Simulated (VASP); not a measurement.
Geometry relaxation, with input and output: P (part 3 of 3)

The same run, continued: P (R-3m, 2 atoms in the cell); Kohn-Sham DFT of a periodic cell, PBEsol with D3(BJ), VASP PAW PBE potentials, recommended, no spin polarisation (VASP 6.6.1); cutoff 200 eV, 12×12×12 k-mesh, Gaussian smearing of 0.02 eV. The structure derives from a Materials Project entry.

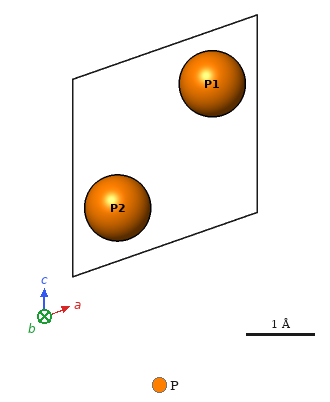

**Figure 1.** The geometry at step 8, counting from 0 (ball-and-stick view of the reduced cell, along the b axis; atoms are numbered from 1 in the order of the input).

### Parts of OUTCAR, continued
```
 -----------------------------------------------------------------------------------
      0.00000      0.00000      2.04169         0.000000      0.000000      1.058455
      0.00000      0.00000      6.90095        -0.000000     -0.000000     -1.058455
 -----------------------------------------------------------------------------------
    total drift:                               -0.000000     -0.000000     -0.000000

  FREE ENERGIE OF THE ION-ELECTRON SYSTEM (eV)
  ---------------------------------------------------
  free  energy   TOTEN  =       -12.2060958130 eV

  energy  without entropy=      -12.2060746006  energy(sigma->0) =      -12.20608521

  enthalpy is  TOTEN    =       -11.1547967717 eV   P V=        1.0512990413

[... ionic steps 4 to 14 ...]

--------------------------------------- Ionic step       15  -------------------------------------------

 number of electron       9.9999999 magnetization

------------------------ aborting loop because EDIFF is reached ----------------------------------------

 Edisp (eV)   -0.86677

 E8    (eV) :    -0.5145

  FORCE on cell =-STRESS in cart. coord.  units (eV):
  Direction    XX          YY          ZZ          XY          YZ          ZX
  --------------------------------------------------------------------------------------
  -------------------------------------------------------------------------------------
  Total       0.98218     0.98218     0.98250     0.00000     0.00000    -0.00000
  in kB      60.06768    60.06768    60.08696     0.00000     0.00000    -0.00000
  external pressure =        0.07 kB  Pullay stress =       60.00 kB

 VOLUME and BASIS-vectors are now :
 -----------------------------------------------------------------------------
  energy-cutoff  :      200.00
  volume of cell :       26.20
      direct lattice vectors                 reciprocal lattice vectors
     1.665333948  0.961481006  2.726896493     0.300240081  0.173343692  0.122239085
    -1.665333948  0.961481006  2.726896493    -0.300240081  0.173343692  0.122239085
     0.000000000 -1.922962002  2.726896493     0.000000000 -0.346687384  0.122239086

 POSITION                                       TOTAL-FORCE (eV/Angst)
 -----------------------------------------------------------------------------------
      0.00000      0.00000      1.99567         0.000000      0.000000      0.003123
      0.00000      0.00000      6.18502        -0.000000     -0.000000     -0.003123
 -----------------------------------------------------------------------------------
    total drift:                               -0.000000      0.000000     -0.000000

  FREE ENERGIE OF THE ION-ELECTRON SYSTEM (eV)
  ---------------------------------------------------
  free  energy   TOTEN  =       -12.3018958756 eV

  energy  without entropy=      -12.3017919717  energy(sigma->0) =      -12.30184392

  enthalpy is  TOTEN    =       -11.3208199595 eV   P V=        0.9810759161

--------------------------------------- Ionic step       16  -------------------------------------------

 number of electron       9.9999999 magnetization

------------------------ aborting loop because EDIFF is reached ----------------------------------------

 Edisp (eV)   -0.86676

 E8    (eV) :    -0.5145

  FORCE on cell =-STRESS in cart. coord.  units (eV):
  Direction    XX          YY          ZZ          XY          YZ          ZX
  --------------------------------------------------------------------------------------
  -------------------------------------------------------------------------------------
  Total       0.98182     0.98182     0.98231    -0.00000     0.00000     0.00000
  in kB      60.04458    60.04458    60.07450    -0.00000     0.00000     0.00000
  external pressure =        0.05 kB  Pullay stress =       60.00 kB

 VOLUME and BASIS-vectors are now :
 -----------------------------------------------------------------------------
  energy-cutoff  :      200.00
  volume of cell :       26.20
      direct lattice vectors                 reciprocal lattice vectors
     1.665343674  0.961486621  2.726901658     0.300238328  0.173342680  0.122238854
    -1.665343674  0.961486621  2.726901658    -0.300238328  0.173342680  0.122238854
     0.000000000 -1.922973232  2.726901658     0.000000000 -0.346685359  0.122238854

 POSITION                                       TOTAL-FORCE (eV/Angst)
 -----------------------------------------------------------------------------------
      0.00000      0.00000      1.99567         0.000000      0.000000      0.003065
      0.00000      0.00000      6.18504        -0.000000     -0.000000     -0.003065
 -----------------------------------------------------------------------------------
    total drift:                               -0.000000     -0.000000     -0.000000

  FREE ENERGIE OF THE ION-ELECTRON SYSTEM (eV)
  ---------------------------------------------------
  free  energy   TOTEN  =       -12.3019091427 eV

  energy  without entropy=      -12.3018052557  energy(sigma->0) =      -12.30185720

  enthalpy is  TOTEN    =       -11.3208199090 eV   P V=        0.9810892337

--------------------------------------- Ionic step       17  -------------------------------------------

 number of electron       9.9999999 magnetization

 Free energy of the ion-electron system (eV)
  ---------------------------------------------------
  ext. energy  EPLUGINS =         0.00000000
  ---------------------------------------------------
  free energy    TOTEN  =       -11.43514998 eV

  energy without entropy =      -11.43504617  energy(sigma->0) =      -11.43509808

 E-fermi :  11.2860     XC(G=0): -11.8365     alpha+bet :-16.8565

 val. band max:       11.2807163924   @ k =   0.5000   0.0833   0.0000
 cond. band min:      11.3086939129   @ k =   0.3333   0.0000  -0.0000
 fundamental gap:      0.0279775206
 Fermi energy:        11.2859911356

 k-point     1 :       0.0000    0.0000    0.0000
  band No.  band energies     occupation
      1      -6.4865      2.00000
      2       8.8765      2.00000
      3       8.8765      2.00000
      4       8.9038      2.00000
      5      10.8284      2.00000
      6      15.1318      0.00000
      7      15.4498      0.00000
      8      15.4498      0.00000
      9      16.9117      0.00000

 k-point     2 :       0.0833   -0.0000    0.0000
  band No.  band energies     occupation
      1      -6.3569      2.00000
      2       7.6087      2.00000
      3       8.8331      2.00000
      4       8.8599      2.00000
      5      11.6250      0.00000
      6      15.0986      0.00000
      7      15.3616      0.00000
      8      15.6280      0.00000
      9      15.9419      0.00000

 k-point     3 :       0.1667    0.0000    0.0000
  band No.  band energies     occupation
      1      -5.9688      2.00000
      2       5.5745      2.00000
      3       8.7490      2.00000
      4       8.7837      2.00000
      5      12.2152      0.00000
      6      13.9078      0.00000
      7      13.9151      0.00000
      8      15.6771      0.00000
      9      16.5943      0.00000

 k-point     4 :       0.2500    0.0000    0.0000
  band No.  band energies     occupation
      1      -5.3244      2.00000
      2       3.4928      2.00000
      3       8.7019      2.00000
      4       8.7536      2.00000
      5      12.1808      0.00000
      6      12.5358      0.00000
      7      12.7117      0.00000
      8      14.9672      0.00000
      9      17.9316      0.00000

 k-point     5 :       0.3333    0.0000   -0.0000
  band No.  band energies     occupation
      1      -4.4281      2.00000
      2       1.5195      2.00000
      3       8.7670      2.00000
      4       8.8444      2.00000
      5      11.3087      0.10842
      6      11.4157      0.00000
      7      12.4973      0.00000
      8      14.1841      0.00000
      9      19.5875      0.00000

 [... the levels of 18 k-points are left out ...]

 k-point    24 :      -0.4167    0.1667   -0.0000
  band No.  band energies     occupation
      1      -1.9745      2.00000
      2      -0.9985      2.00000
      3       5.6418      2.00000
      4       7.8188      2.00000
      5       9.3378      2.00000
      6      12.1252      0.00000
      7      14.9233      0.00000
      8      16.5451      0.00000
      9      20.2811      0.00000

 [... further k-points ...]

------------------------ aborting loop because EDIFF is reached ----------------------------------------

 Edisp (eV)   -0.86676

 E8    (eV) :    -0.5145

  FORCE on cell =-STRESS in cart. coord.  units (eV):
  Direction    XX          YY          ZZ          XY          YZ          ZX
  --------------------------------------------------------------------------------------
  -------------------------------------------------------------------------------------
  Total       0.98134     0.98134     0.98008     0.00000     0.00000     0.00000
  in kB      60.01563    60.01563    59.93838     0.00000     0.00000     0.00000
  external pressure =       -0.01 kB  Pullay stress =       60.00 kB

 VOLUME and BASIS-vectors are now :
 -----------------------------------------------------------------------------
  energy-cutoff  :      200.00
  volume of cell :       26.20
      direct lattice vectors                 reciprocal lattice vectors
     1.665325107  0.961475901  2.726957392     0.300241675  0.173344612  0.122236355
    -1.665325107  0.961475901  2.726957392    -0.300241675  0.173344612  0.122236355
     0.000000000 -1.922951793  2.726957392     0.000000000 -0.346689224  0.122236356

 POSITION                                       TOTAL-FORCE (eV/Angst)
 -----------------------------------------------------------------------------------
      0.00000      0.00000      1.99587         0.000000      0.000000      0.001603
      0.00000      0.00000      6.18500        -0.000000     -0.000000     -0.001603
 -----------------------------------------------------------------------------------
    total drift:                                0.000000     -0.000000      0.000000

  FREE ENERGIE OF THE ION-ELECTRON SYSTEM (eV)
  ---------------------------------------------------
  free  energy   TOTEN  =       -12.3019079716 eV

  energy  without entropy=      -12.3018041674  energy(sigma->0) =      -12.30185607

  enthalpy is  TOTEN    =       -11.3208205623 eV   P V=        0.9810874093

 reached required accuracy - stopping structural energy minimisation
```

### CONTCAR
```
P
   1.00000000000000
     1.6653251068933512    0.9614759014101302    2.7269573923863666
    -1.6653251068933512    0.9614759014101302    2.7269573923863666
     0.0000000000000000   -1.9229517927357545    2.7269573922151960
  P
     2
Direct
     0.2439675568804084    0.2439675568804084    0.2439675568784071
     0.7560324431195916    0.7560324431195916    0.7560324431215929

  0.00000000E+00  0.00000000E+00  0.00000000E+00
  0.00000000E+00  0.00000000E+00  0.00000000E+00
```

### Trajectory as extended XYZ (Å, eV, eV/Å), 17 frames, from step=0 to step=16
```
2
Lattice="1.7257 0.9963 3.1297 -1.7257 0.9963 3.1297 0.0000 -1.9927 3.1297" Properties=species:S:1:pos:R:3:forces:R:3 step=0 energy=-12.16644
P     0.0000    0.0000    2.1321    0.0000   0.0000   0.3462
P     0.0000    0.0000    7.2570    0.0000   0.0000  -0.3462
2
Lattice="1.6177 0.9340 2.9206 -1.6177 0.9340 2.9206 0.0000 -1.8680 2.9206" Properties=species:S:1:pos:R:3:forces:R:3 step=1 energy=-12.10775
P     0.0000    0.0000    2.0052    0.0000   0.0000   1.4380
P     0.0000    0.0000    6.7567    0.0000   0.0000  -1.4380
2
Lattice="1.6488 0.9520 2.9809 -1.6488 0.9520 2.9809 0.0000 -1.9039 2.9809" Properties=species:S:1:pos:R:3:forces:R:3 step=2 energy=-12.20610
P     0.0000    0.0000    2.0417    0.0000   0.0000   1.0585
P     0.0000    0.0000    6.9010    0.0000   0.0000  -1.0585
2
Lattice="1.6472 0.9510 2.8843 -1.6472 0.9510 2.8843 0.0000 -1.9020 2.8843" Properties=species:S:1:pos:R:3:forces:R:3 step=3 energy=-12.26388
P     0.0000    0.0000    2.0259    0.0000   0.0000   0.5135
P     0.0000    0.0000    6.6269    0.0000   0.0000  -0.5135
2
Lattice="1.6455 0.9500 2.7807 -1.6455 0.9500 2.7807 0.0000 -1.9000 2.7807" Properties=species:S:1:pos:R:3:forces:R:3 step=4 energy=-12.27915
P     0.0000    0.0000    2.0070    0.0000   0.0000   0.2568
P     0.0000    0.0000    6.3352    0.0000   0.0000  -0.2568
2
Lattice="1.6420 0.9480 2.5736 -1.6420 0.9480 2.5736 0.0000 -1.8961 2.5736" Properties=species:S:1:pos:R:3:forces:R:3 step=5 energy=-12.10651
P     0.0000    0.0000    1.9609    0.0000   0.0000  -0.1142
P     0.0000    0.0000    5.7601    0.0000   0.0000   0.1142
2
Lattice="1.6447 0.9496 2.7328 -1.6447 0.9496 2.7328 0.0000 -1.8991 2.7328" Properties=species:S:1:pos:R:3:forces:R:3 step=6 energy=-12.26820
P     0.0000    0.0000    1.9910    0.0000   0.0000   0.1917
P     0.0000    0.0000    6.2075    0.0000   0.0000  -0.1917
2
Lattice="1.6851 0.9729 2.7650 -1.6851 0.9729 2.7650 -0.0000 -1.9458 2.7650" Properties=species:S:1:pos:R:3:forces:R:3 step=7 energy=-12.31887
P     0.0000    0.0000    2.0286    0.0000   0.0000  -0.1373
P     0.0000    0.0000    6.2664    0.0000   0.0000   0.1373
2
Lattice="1.6613 0.9591 2.7460 -1.6613 0.9591 2.7460 -0.0000 -1.9183 2.7460" Properties=species:S:1:pos:R:3:forces:R:3 step=8 energy=-12.30277
P     0.0000    0.0000    2.0065    0.0000   0.0000   0.0371
P     0.0000    0.0000    6.2316    0.0000   0.0000  -0.0371
2
Lattice="1.6616 0.9593 2.7463 -1.6616 0.9593 2.7463 -0.0000 -1.9186 2.7463" Properties=species:S:1:pos:R:3:forces:R:3 step=9 energy=-12.30326
P     0.0000    0.0000    2.0068    0.0000   0.0000   0.0342
P     0.0000    0.0000    6.2321    0.0000   0.0000  -0.0342
2
Lattice="1.6649 0.9612 2.7305 -1.6649 0.9612 2.7305 0.0000 -1.9225 2.7305" Properties=species:S:1:pos:R:3:forces:R:3 step=10 energy=-12.30267
P     0.0000    0.0000    1.9977    0.0000   0.0000   0.0047
P     0.0000    0.0000    6.1939    0.0000   0.0000  -0.0047
2
Lattice="1.6655 0.9616 2.7276 -1.6655 0.9616 2.7276 0.0000 -1.9232 2.7276" Properties=species:S:1:pos:R:3:forces:R:3 step=11 energy=-12.30239
P     0.0000    0.0000    1.9961    0.0000   0.0000   0.0030
P     0.0000    0.0000    6.1868    0.0000   0.0000  -0.0030
2
Lattice="1.6657 0.9617 2.7271 -1.6657 0.9617 2.7271 0.0000 -1.9233 2.7271" Properties=species:S:1:pos:R:3:forces:R:3 step=12 energy=-12.30233
P     0.0000    0.0000    1.9957    0.0000   0.0000   0.0026
P     0.0000    0.0000    6.1855    0.0000   0.0000  -0.0026
2
Lattice="1.6650 0.9613 2.7267 -1.6650 0.9613 2.7267 0.0000 -1.9225 2.7267" Properties=species:S:1:pos:R:3:forces:R:3 step=13 energy=-12.30138
P     0.0000    0.0000    1.9956    0.0000   0.0000   0.0037
P     0.0000    0.0000    6.1845    0.0000   0.0000  -0.0037
2
Lattice="1.6653 0.9615 2.7269 -1.6653 0.9615 2.7269 0.0000 -1.9230 2.7269" Properties=species:S:1:pos:R:3:forces:R:3 step=14 energy=-12.30190
P     0.0000    0.0000    1.9957    0.0000   0.0000   0.0031
P     0.0000    0.0000    6.1850    0.0000   0.0000  -0.0031
2
Lattice="1.6653 0.9615 2.7269 -1.6653 0.9615 2.7269 0.0000 -1.9230 2.7269" Properties=species:S:1:pos:R:3:forces:R:3 step=15 energy=-12.30191
P     0.0000    0.0000    1.9957    0.0000   0.0000   0.0031
P     0.0000    0.0000    6.1850    0.0000   0.0000  -0.0031
2
Lattice="1.6653 0.9615 2.7270 -1.6653 0.9615 2.7270 0.0000 -1.9230 2.7270" Properties=species:S:1:pos:R:3:forces:R:3 step=16 energy=-12.30191
P     0.0000    0.0000    1.9959    0.0000   0.0000   0.0016
P     0.0000    0.0000    6.1850    0.0000   0.0000  -0.0016
```

This output came from the following input.

### INCAR
```
SYSTEM = P
PREC = Accurate
ENCUT = 200
EDIFF = 1E-7
ISMEAR = 0
SIGMA = 0.02
LREAL = .FALSE.
LASPH = .TRUE.
NELM = 100
ALGO = Fast
ISIF = 3
LWAVE = .FALSE.
LCHARG = .FALSE.
GGA = PS
IVDW = 12
IBRION = 2
NSW = 80
EDIFFG = -0.002
PSTRESS = 60.0
```

### KPOINTS
```
Automatic mesh
0
G
  12 12 12
  0 0 0
```

### POSCAR
```
P
1.0
    1.7257251800      0.9963479000      3.1296800100
   -1.7257251800      0.9963479000      3.1296800100
    0.0000000000     -1.9926957900      3.1296800100
P
2
Direct
    0.2270802500      0.2270802500      0.2270802500
    0.7729197500      0.7729197500      0.7729197500
```

Run as:
```bash
cat potpaw_PBE.64/P/POTCAR > POTCAR
mpirun -np 1 vasp_std > vasp.out
```

### Key numbers

| quantity | value |
| --- | --- |
| outcome | converged |
| space group (tolerance 0.01 Å) | R-3m (166) |
| electrons treated | 10 |
| free energy | −12.3019 eV |
| dispersion energy | −0.8668 eV |
| gap on the k-point mesh | none (metallic) |
| pressure | 6.00 GPa |
| final volume | 26.20 Å³ |
| largest force (length of the vector) at the end | 0.002 eV/Å |
| final cell | a = 3.337 Å, b = 3.337 Å, c = 3.337 Å, α = 59.88°, β = 59.88°, γ = 59.88° |
| hardware | 1 thread of Intel Xeon @ 2.90GHz (Ice Lake), 360 GiB of memory available, shared host |
| wall time | 3.4 min |
| peak memory | 0.14 GiB |

### Notes

The cell was relaxed to the target pressure of the input; what is minimised is then the enthalpy E + pV. The volume changed by more than 5 % on the plane waves of the start, so the result carries a basis error; a second relaxation from the end is advised.

In VASP's log, the TOTEN of an electronic step leaves out the dispersion correction, which the final TOTEN includes.

A second look at the settings:

A setting needs another look in the VASP run above. ENCUT = 200 eV lies below the default cutoff (ENMAX) of the P potential. An incomplete basis shows most in the stress, where it acts as a false pressure (Pulay stress), and so also in a relaxed cell. The usual choice for stresses is about 1.3 times the largest ENMAX.

So the calculation was run again with this line in the INCAR, and nothing else changed:

```
ENCUT = 340
```

|  | first run | second run |
| --- | --- | --- |
| relaxed volume per atom (Å³) | 13.10 | 13.22 |
| relaxed length of the first cell vector (Å) | 3.337 | 3.341 |

With the change the relaxed volume per atom grows by 0.12 Å³ (0.9 %). As far as this setting goes, the second run's values are the better ones. But the second run ends far from its input cell, whose plane waves it kept, so it should be relaxed again from there. The other settings and the input cell are as before, and weren't tested.

Both runs used VASP 6.6.1, the later one in a build with local bug fixes that don't change this comparison. The second took 81 s on one core of an Intel Xeon 6975P-C, on a shared host.
